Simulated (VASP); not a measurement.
# Geometry relaxation of MoN2 (part 3 of 4)

The same run, continued: MoN2 (3 atoms in the cell); Kohn-Sham DFT of a periodic cell, PBE with D3(BJ), VASP PAW PBE potentials, recommended, no spin polarisation (VASP 6.6.1); cutoff 250 eV, 12×12×12 k-mesh, Gaussian smearing of 0.02 eV. 

Geometry of the input (Å; fractional positions):
```
1.4270  0.8239  5.3127
-1.4270  0.8239  5.3127
0.0000  -1.6478  5.3127
Mo 1.0000  0.0000  0.0000
N  0.2580  0.2580  0.2580
N  0.4020  0.4020  0.4020
```

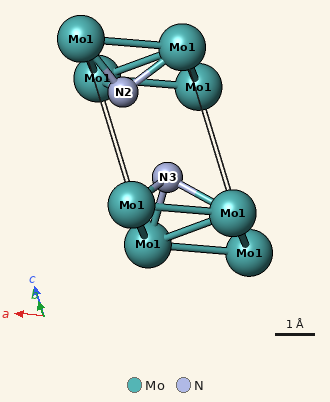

**Figure 1.** The geometry at step 6, counting from 0 (ball-and-stick view of the reduced cell, seen at an oblique angle; atoms are numbered from 1 in the order of the input).

### Parts of OUTCAR, continued
```
 k-point    24 :      -0.4167    0.1667   -0.0000
  band No.  band energies     occupation
      1     -50.6577      2.00000
      2     -27.2591      2.00000
      3     -25.5824      2.00000
      4     -25.0619      2.00000
      5      -5.1220      2.00000
      6      -4.8620      2.00000
      7       2.1216      2.00000
      8       3.6344      2.00000
      9       4.9869      2.00000
     10       7.7233      2.00000
     11       8.3856      2.00000
     12       9.6012      2.00000
     13      10.3090      0.20896
     14      13.5754      0.00000
     15      17.7286      0.00000
     16      19.0500      0.00000

 [... further k-points ...]

------------------------ aborting loop because EDIFF is reached ----------------------------------------

 Edisp (eV)   -1.09669

 E8    (eV) :    -0.4253

  FORCE on cell =-STRESS in cart. coord.  units (eV):
  Direction    XX          YY          ZZ          XY          YZ          ZX
  --------------------------------------------------------------------------------------
  -------------------------------------------------------------------------------------
  Total      29.58883    29.58883    19.78046    -0.00000    -0.00000     0.00000
  in kB    1817.14627  1817.14626  1214.78205    -0.00000    -0.00000     0.00000
  external pressure =     1616.36 kB  Pullay stress =        0.00 kB

 VOLUME and BASIS-vectors are now :
 -----------------------------------------------------------------------------
  energy-cutoff  :      250.00
  volume of cell :       26.09
      direct lattice vectors                 reciprocal lattice vectors
     1.302802599  0.752173428  4.437114864     0.383787997  0.221580103  0.075123891
    -1.302802599  0.752173428  4.437114864    -0.383787997  0.221580103  0.075123891
    -0.000000000 -1.504346864  4.437114864     0.000000000 -0.443160207  0.075123891

 POSITION                                       TOTAL-FORCE (eV/Angst)
 -----------------------------------------------------------------------------------
     -0.00000     -0.00000     13.27971         0.000000      0.000000     -0.294667
     -0.00000     -0.00000      3.42286         0.000000      0.000000    -12.002915
     -0.00000     -0.00000      5.39425        -0.000000     -0.000000     12.297582
 -----------------------------------------------------------------------------------
    total drift:                                0.000000      0.000000     -0.000039

  FREE ENERGIE OF THE ION-ELECTRON SYSTEM (eV)
  ---------------------------------------------------
  free  energy   TOTEN  =       -24.5410611229 eV

  energy  without entropy=      -24.5406476938  energy(sigma->0) =      -24.54085441

--------------------------------------- Ionic step        3  -------------------------------------------

 number of electron      23.9999993 magnetization

------------------------ aborting loop because EDIFF is reached ----------------------------------------

 Edisp (eV)   -0.81874

 E8    (eV) :    -0.3134

  FORCE on cell =-STRESS in cart. coord.  units (eV):
  Direction    XX          YY          ZZ          XY          YZ          ZX
  --------------------------------------------------------------------------------------
  -------------------------------------------------------------------------------------
  Total       2.54166     2.54166    -2.70806    -0.00000     0.00000     0.00000
  in kB     119.27614   119.27614  -127.08508    -0.00000     0.00000     0.00000
  external pressure =       37.16 kB  Pullay stress =        0.00 kB

 VOLUME and BASIS-vectors are now :
 -----------------------------------------------------------------------------
  energy-cutoff  :      250.00
  volume of cell :       34.14
      direct lattice vectors                 reciprocal lattice vectors
     1.393422992  0.804493136  5.075959544     0.358828585  0.207169780  0.065669029
    -1.393422992  0.804493136  5.075959544    -0.358828585  0.207169780  0.065669029
    -0.000000000 -1.608986281  5.075959544     0.000000000 -0.414339560  0.065669029

 POSITION                                       TOTAL-FORCE (eV/Angst)
 -----------------------------------------------------------------------------------
     -0.00000     -0.00000     15.22331         0.000000      0.000000     -0.934621
     -0.00000     -0.00000      3.92714         0.000000      0.000000     -2.573400
     -0.00000     -0.00000      6.12784        -0.000000     -0.000000      3.508022
 -----------------------------------------------------------------------------------
    total drift:                                0.000000     -0.000000     -0.000096

  FREE ENERGIE OF THE ION-ELECTRON SYSTEM (eV)
  ---------------------------------------------------
  free  energy   TOTEN  =       -27.3094985796 eV

  energy  without entropy=      -27.3083416220  energy(sigma->0) =      -27.30892010

[... ionic steps 4 to 13 ...]

--------------------------------------- Ionic step       14  -------------------------------------------

 number of electron      24.0000000 magnetization

------------------------ aborting loop because EDIFF is reached ----------------------------------------

 Edisp (eV)   -1.00696

 E8    (eV) :    -0.3914

  FORCE on cell =-STRESS in cart. coord.  units (eV):
  Direction    XX          YY          ZZ          XY          YZ          ZX
  --------------------------------------------------------------------------------------
  -------------------------------------------------------------------------------------
  Total       0.00863     0.00863     0.00890     0.00000    -0.00000     0.00000
  in kB       0.48351     0.48351     0.49853     0.00000    -0.00000     0.00000
  external pressure =        0.49 kB  Pullay stress =        0.00 kB

 VOLUME and BASIS-vectors are now :
 -----------------------------------------------------------------------------
  energy-cutoff  :      250.00
  volume of cell :       28.61
      direct lattice vectors                 reciprocal lattice vectors
     1.400729738  0.808711688  4.209012375     0.356956797  0.206089103  0.079195142
    -1.400729738  0.808711688  4.209012375    -0.356956797  0.206089103  0.079195142
     0.000000000 -1.617423383  4.209012374     0.000000000 -0.412178206  0.079195142

 POSITION                                       TOTAL-FORCE (eV/Angst)
 -----------------------------------------------------------------------------------
      0.00000     -0.00000     12.58592         0.000000     -0.000000      0.000582
      0.00000     -0.00000      3.02294        -0.000000      0.000000     -0.002035
      0.00000     -0.00000      5.35202         0.000000     -0.000000      0.001453
 -----------------------------------------------------------------------------------
    total drift:                                0.000000      0.000000     -0.000140

  FREE ENERGIE OF THE ION-ELECTRON SYSTEM (eV)
  ---------------------------------------------------
  free  energy   TOTEN  =       -28.5146738816 eV

  energy  without entropy=      -28.5137641107  energy(sigma->0) =      -28.51421900

--------------------------------------- Ionic step       15  -------------------------------------------

 number of electron      24.0000000 magnetization

------------------------ aborting loop because EDIFF is reached ----------------------------------------

 Edisp (eV)   -1.00657

 E8    (eV) :    -0.3912

  FORCE on cell =-STRESS in cart. coord.  units (eV):
  Direction    XX          YY          ZZ          XY          YZ          ZX
  --------------------------------------------------------------------------------------
  -------------------------------------------------------------------------------------
  Total      -0.02786    -0.02786    -0.02041     0.00000     0.00000     0.00000
  in kB      -1.55954    -1.55954    -1.14244     0.00000     0.00000     0.00000
  external pressure =       -1.42 kB  Pullay stress =        0.00 kB

 VOLUME and BASIS-vectors are now :
 -----------------------------------------------------------------------------
  energy-cutoff  :      250.00
  volume of cell :       28.62
      direct lattice vectors                 reciprocal lattice vectors
     1.400897829  0.808808735  4.209536493     0.356913966  0.206064375  0.079185282
    -1.400897829  0.808808735  4.209536493    -0.356913966  0.206064375  0.079185282
     0.000000000 -1.617617478  4.209536493     0.000000000 -0.412128749  0.079185282

 POSITION                                       TOTAL-FORCE (eV/Angst)
 -----------------------------------------------------------------------------------
      0.00000     -0.00000     12.58751        -0.000000      0.000000     -0.000373
      0.00000     -0.00000      3.02323         0.000000     -0.000000      0.007498
      0.00000     -0.00000      5.35275        -0.000000      0.000000     -0.007126
 -----------------------------------------------------------------------------------
    total drift:                                0.000000      0.000000     -0.000104

  FREE ENERGIE OF THE ION-ELECTRON SYSTEM (eV)
  ---------------------------------------------------
  free  energy   TOTEN  =       -28.5146699278 eV

  energy  without entropy=      -28.5137573433  energy(sigma->0) =      -28.51421364

--------------------------------------- Ionic step       16  -------------------------------------------

 number of electron      24.0000000 magnetization

 Free energy of the ion-electron system (eV)
  ---------------------------------------------------
  ext. energy  EPLUGINS =         0.00000000
  ---------------------------------------------------
  free energy    TOTEN  =       -27.50780032 eV

  energy without entropy =      -27.50688995  energy(sigma->0) =      -27.50734514

 E-fermi :   9.0944     XC(G=0): -12.9163

 val. band max:        9.0937294009   @ k =   0.5000   0.2500   0.0000
 cond. band min:       9.0978977307   @ k =  -0.2500  -0.4167   0.1667
 fundamental gap:      0.0041683298
 Fermi energy:         9.0944177066

 k-point     1 :       0.0000    0.0000    0.0000
  band No.  band energies     occupation
      1     -52.0897      2.00000
      2     -26.3624      2.00000
      3     -25.6901      2.00000
      4     -25.6901      2.00000
      5      -7.6201      2.00000
      6      -3.1406      2.00000
      7       1.3206      2.00000
      8       4.6984      2.00000
      9       4.6984      2.00000
     10       6.6468      2.00000
     11       6.6468      2.00000
     12      10.7483      0.00000
     13      11.1966      0.00000
     14      13.2091      0.00000
     15      13.2091      0.00000
     16      14.1624      0.00000

 k-point     2 :       0.0833   -0.0000    0.0000
  band No.  band energies     occupation
      1     -52.0764      2.00000
      2     -26.3434      2.00000
      3     -25.7897      2.00000
      4     -25.7107      2.00000
      5      -7.4659      2.00000
      6      -3.2587      2.00000
      7       1.4687      2.00000
      8       4.5532      2.00000
      9       4.8887      2.00000
     10       6.4569      2.00000
     11       6.5997      2.00000
     12      10.5544      0.00000
     13      11.1008      0.00000
     14      13.3836      0.00000
     15      13.4465      0.00000
     16      14.0974      0.00000

 k-point     3 :       0.1667   -0.0000    0.0000
  band No.  band energies     occupation
      1     -52.0403      2.00000
      2     -26.2900      2.00000
      3     -26.0552      2.00000
      4     -25.7659      2.00000
      5      -7.0489      2.00000
      6      -3.5655      2.00000
      7       1.7694      2.00000
      8       4.3430      2.00000
      9       5.4245      2.00000
     10       6.0377      2.00000
     11       6.4465      2.00000
     12      10.1042      0.00000
     13      10.6394      0.00000
     14      13.7474      0.00000
     15      13.8305      0.00000
     16      14.0976      0.00000

 k-point     4 :       0.2500    0.0000    0.0000
  band No.  band energies     occupation
      1     -51.9912      2.00000
      2     -26.4051      2.00000
      3     -26.2164      2.00000
      4     -25.8410      2.00000
      5      -6.4872      2.00000
      6      -3.9577      2.00000
      7       1.9047      2.00000
      8       4.5288      2.00000
      9       5.3901      2.00000
     10       6.1660      2.00000
     11       6.3587      2.00000
     12       9.3742      0.00000
     13      10.1003      0.00000
     14      13.7106      0.00000
     15      13.8464      0.00000
     16      14.5923      0.00000

 k-point     5 :       0.3333   -0.0000    0.0000
  band No.  band energies     occupation
      1     -51.9417      2.00000
      2     -26.7397      2.00000
      3     -26.1415      2.00000
      4     -25.9146      2.00000
      5      -5.9328      2.00000
      6      -4.3288      2.00000
      7       1.9418      2.00000
      8       4.7374      2.00000
      9       4.9761      2.00000
     10       5.9642      2.00000
     11       7.2544      2.00000
     12       8.8189      2.00000
     13       9.7923      0.00000
     14      13.4859      0.00000
     15      13.8031      0.00000
     16      15.1732      0.00000

 [... the levels of 18 k-points are left out ...]

 k-point    24 :      -0.4167    0.1667   -0.0000
  band No.  band energies     occupation
      1     -51.8803      2.00000
      2     -26.9577      2.00000
      3     -26.2095      2.00000
      4     -26.0487      2.00000
      5      -5.1642      2.00000
      6      -4.7181      2.00000
      7       2.7671      2.00000
      8       3.3444      2.00000
      9       4.4116      2.00000
     10       6.9593      2.00000
     11       7.9258      2.00000
     12       8.7836      2.00000
     13       9.1333      0.00597
     14      12.1727      0.00000
     15      14.4202      0.00000
     16      15.6626      0.00000

 [... further k-points ...]

------------------------ aborting loop because EDIFF is reached ----------------------------------------

 Edisp (eV)   -1.00687

 E8    (eV) :    -0.3914

  FORCE on cell =-STRESS in cart. coord.  units (eV):
  Direction    XX          YY          ZZ          XY          YZ          ZX
  --------------------------------------------------------------------------------------
  -------------------------------------------------------------------------------------
  Total      -0.00148    -0.00148    -0.00068     0.00000     0.00000    -0.00000
  in kB      -0.08308    -0.08308    -0.03787     0.00000     0.00000    -0.00000
  external pressure =       -0.07 kB  Pullay stress =        0.00 kB

 VOLUME and BASIS-vectors are now :
 -----------------------------------------------------------------------------
  energy-cutoff  :      250.00
  volume of cell :       28.61
      direct lattice vectors                 reciprocal lattice vectors
     1.400765496  0.808732333  4.209123872     0.356947684  0.206083842  0.079193044
    -1.400765496  0.808732333  4.209123872    -0.356947684  0.206083842  0.079193044
     0.000000000 -1.617464674  4.209123872     0.000000000 -0.412167683  0.079193044

 POSITION                                       TOTAL-FORCE (eV/Angst)
 -----------------------------------------------------------------------------------
      0.00000     -0.00000     12.58626         0.000000     -0.000000      0.000272
      0.00000     -0.00000      3.02300         0.000000     -0.000000      0.000060
      0.00000     -0.00000      5.35218        -0.000000      0.000000     -0.000332
 -----------------------------------------------------------------------------------
    total drift:                               -0.000000      0.000000     -0.000221

  FREE ENERGIE OF THE ION-ELECTRON SYSTEM (eV)
  ---------------------------------------------------
  free  energy   TOTEN  =       -28.5146737426 eV

  energy  without entropy=      -28.5137633642  energy(sigma->0) =      -28.51421855

 reached required accuracy - stopping structural energy minimisation
```

### CONTCAR
```
MoN2
   1.00000000000000
     1.4007654963472427    0.8087323330535914    4.2091238724839739
    -1.4007654963472427    0.8087323330535914    4.2091238724839739
     0.0000000000000000   -1.6174646738561593    4.2091238721685160
  Mo              N
     1     2
Direct
     0.9967439527684483    0.9967439527684483    0.9967439527693686
     0.2394009013685661    0.2394009013685661    0.2394009013691734
     0.4238551458629892    0.4238551458629892    0.4238551458614616

  0.00000000E+00  0.00000000E+00  0.00000000E+00
  0.00000000E+00  0.00000000E+00  0.00000000E+00
  0.00000000E+00  0.00000000E+00  0.00000000E+00
```

### Trajectory as extended XYZ (Å, eV, eV/Å), 16 frames, from step=0 to step=15
```
3
Lattice="1.4270 0.8239 5.3127 -1.4270 0.8239 5.3127 0.0000 -1.6478 5.3127" Properties=species:S:1:pos:R:3:forces:R:3 step=0 energy=-26.92187
Mo    0.0000    0.0000    0.0000    0.0000   0.0000  -0.7851
N     0.0000    0.0000    4.1120    0.0000   0.0000  -0.2845
N     0.0000    0.0000    6.4071    0.0000   0.0000   1.0695
3
Lattice="1.3028 0.7522 4.4371 -1.3028 0.7522 4.4371 -0.0000 -1.5043 4.4371" Properties=species:S:1:pos:R:3:forces:R:3 step=1 energy=-24.54106
Mo    0.0000    0.0000   13.2797    0.0000   0.0000  -0.2947
N     0.0000    0.0000    3.4229    0.0000   0.0000 -12.0029
N     0.0000    0.0000    5.3943    0.0000   0.0000  12.2976
3
Lattice="1.3934 0.8045 5.0760 -1.3934 0.8045 5.0760 -0.0000 -1.6090 5.0760" Properties=species:S:1:pos:R:3:forces:R:3 step=2 energy=-27.30950
Mo    0.0000    0.0000   15.2233    0.0000   0.0000  -0.9346
N     0.0000    0.0000    3.9271    0.0000   0.0000  -2.5734
N     0.0000    0.0000    6.1278    0.0000   0.0000   3.5080
3
Lattice="1.4030 0.8100 4.6178 -1.4030 0.8100 4.6178 0.0000 -1.6201 4.6178" Properties=species:S:1:pos:R:3:forces:R:3 step=3 energy=-28.17554
Mo    0.0000    0.0000   13.8032    0.0000   0.0000   0.2047
N     0.0000    0.0000    3.4722    0.0000   0.0000  -1.7308
N     0.0000    0.0000    5.7214    0.0000   0.0000   1.5261
3
Lattice="1.4128 0.8157 4.1522 -1.4128 0.8157 4.1522 0.0000 -1.6313 4.1522" Properties=species:S:1:pos:R:3:forces:R:3 step=4 energy=-28.44343
Mo    0.0000    0.0000   12.3650    0.0000   0.0000   1.3637
N     0.0000    0.0000    3.0211    0.0000   0.0000  -1.1354
N     0.0000    0.0000    5.2917    0.0000   0.0000  -0.2283
3
Lattice="1.4112 0.8147 4.2290 -1.4112 0.8147 4.2290 0.0000 -1.6295 4.2290" Properties=species:S:1:pos:R:3:forces:R:3 step=5 energy=-28.45337
Mo    0.0000    0.0000   12.6025    0.0000   0.0000   1.1205
N     0.0000    0.0000    3.0959    0.0000   0.0000  -1.2705
N     0.0000    0.0000    5.3621    0.0000   0.0000   0.1500
3
Lattice="1.4115 0.8149 4.2112 -1.4115 0.8149 4.2112 0.0000 -1.6299 4.2112" Properties=species:S:1:pos:R:3:forces:R:3 step=6 energy=-28.45353
Mo    0.0000    0.0000   12.5474    0.0000   0.0000   1.1732
N     0.0000    0.0000    3.0786    0.0000   0.0000  -1.2447
N     0.0000    0.0000    5.3458    0.0000   0.0000   0.0715
3
Lattice="1.4038 0.8105 4.2319 -1.4038 0.8105 4.2319 0.0000 -1.6209 4.2319" Properties=species:S:1:pos:R:3:forces:R:3 step=7 energy=-28.49889
Mo    0.0000    0.0000   12.6608    0.0000   0.0000  -0.1726
N     0.0000    0.0000    3.0212    0.0000   0.0000   0.6380
N     0.0000    0.0000    5.3928    0.0000   0.0000  -0.4654
3
Lattice="1.4061 0.8118 4.2257 -1.4061 0.8118 4.2257 0.0000 -1.6236 4.2257" Properties=species:S:1:pos:R:3:forces:R:3 step=8 energy=-28.50754
Mo    0.0000    0.0000   12.6269    0.0000   0.0000   0.1872
N     0.0000    0.0000    3.0383    0.0000   0.0000   0.1459
N     0.0000    0.0000    5.3788    0.0000   0.0000  -0.3331
3
Lattice="1.3802 0.7969 4.1841 -1.3802 0.7969 4.1841 0.0000 -1.5937 4.1841" Properties=species:S:1:pos:R:3:forces:R:3 step=9 energy=-28.45410
Mo    0.0000    0.0000   12.5268    0.0000   0.0000  -0.4558
N     0.0000    0.0000    2.9929    0.0000   0.0000  -0.3367
N     0.0000    0.0000    5.3171    0.0000   0.0000   0.7925
3
Lattice="1.3995 0.8080 4.2151 -1.3995 0.8080 4.2151 0.0000 -1.6160 4.2151" Properties=species:S:1:pos:R:3:forces:R:3 step=10 energy=-28.51440
Mo    0.0000    0.0000   12.6012    0.0000   0.0000   0.0486
N     0.0000    0.0000    3.0268    0.0000   0.0000   0.0161
N     0.0000    0.0000    5.3631    0.0000   0.0000  -0.0648
3
Lattice="1.3994 0.8079 4.2149 -1.3994 0.8079 4.2149 0.0000 -1.6158 4.2149" Properties=species:S:1:pos:R:3:forces:R:3 step=11 energy=-28.51440
Mo    0.0000    0.0000   12.6007    0.0000   0.0000   0.0456
N     0.0000    0.0000    3.0266    0.0000   0.0000   0.0137
N     0.0000    0.0000    5.3628    0.0000   0.0000  -0.0593
```

Timing: the PBE+D3(BJ) cell relaxation behind this (3 atoms in its input) took 27 min of wall time on one MPI rank of AMD EPYC 7R13 (Zen 3). The command was `mpirun -np 1 vasp_std > vasp.out`. The host was shared with other jobs, which can slow a run.

In VASP's log, the TOTEN of an electronic step leaves out the dispersion correction, which the final TOTEN includes.

A closer look at the VASP input:

A setting needs another look in the VASP run above. ENCUT = 250 eV lies below the default cutoff (ENMAX) of the N potential. An incomplete basis shows most in the stress, where it acts as a false pressure (Pulay stress), and so also in a relaxed cell. The usual choice for stresses is about 1.3 times the largest ENMAX.

The run was repeated with this line in the INCAR, all else as before:

```
ENCUT = 520
```

|  | first run | second run |
| --- | --- | --- |
| relaxed volume per atom (Å³) | 9.54 | 10.51 |
| relaxed length of the first cell vector (Å) | 4.509 | 4.240 |

With the change the relaxed volume per atom grows by 0.97 Å³ (10 %). As far as this setting goes, the second run's values are the better ones. But the second run ends far from its input cell, whose plane waves it kept, so it should be relaxed again from there. The other settings and the input cell are as before, and weren't tested. The cell's angles change too, so the two relaxations may have reached different minima. The table's cell vectors are those of the input file, which needn't be the axes named or drawn above.

Both runs used VASP 6.6.1, the later one in a build with local bug fixes that don't change this comparison. The second took 59 min on one core of an Intel Xeon 6975P-C, on a shared host.
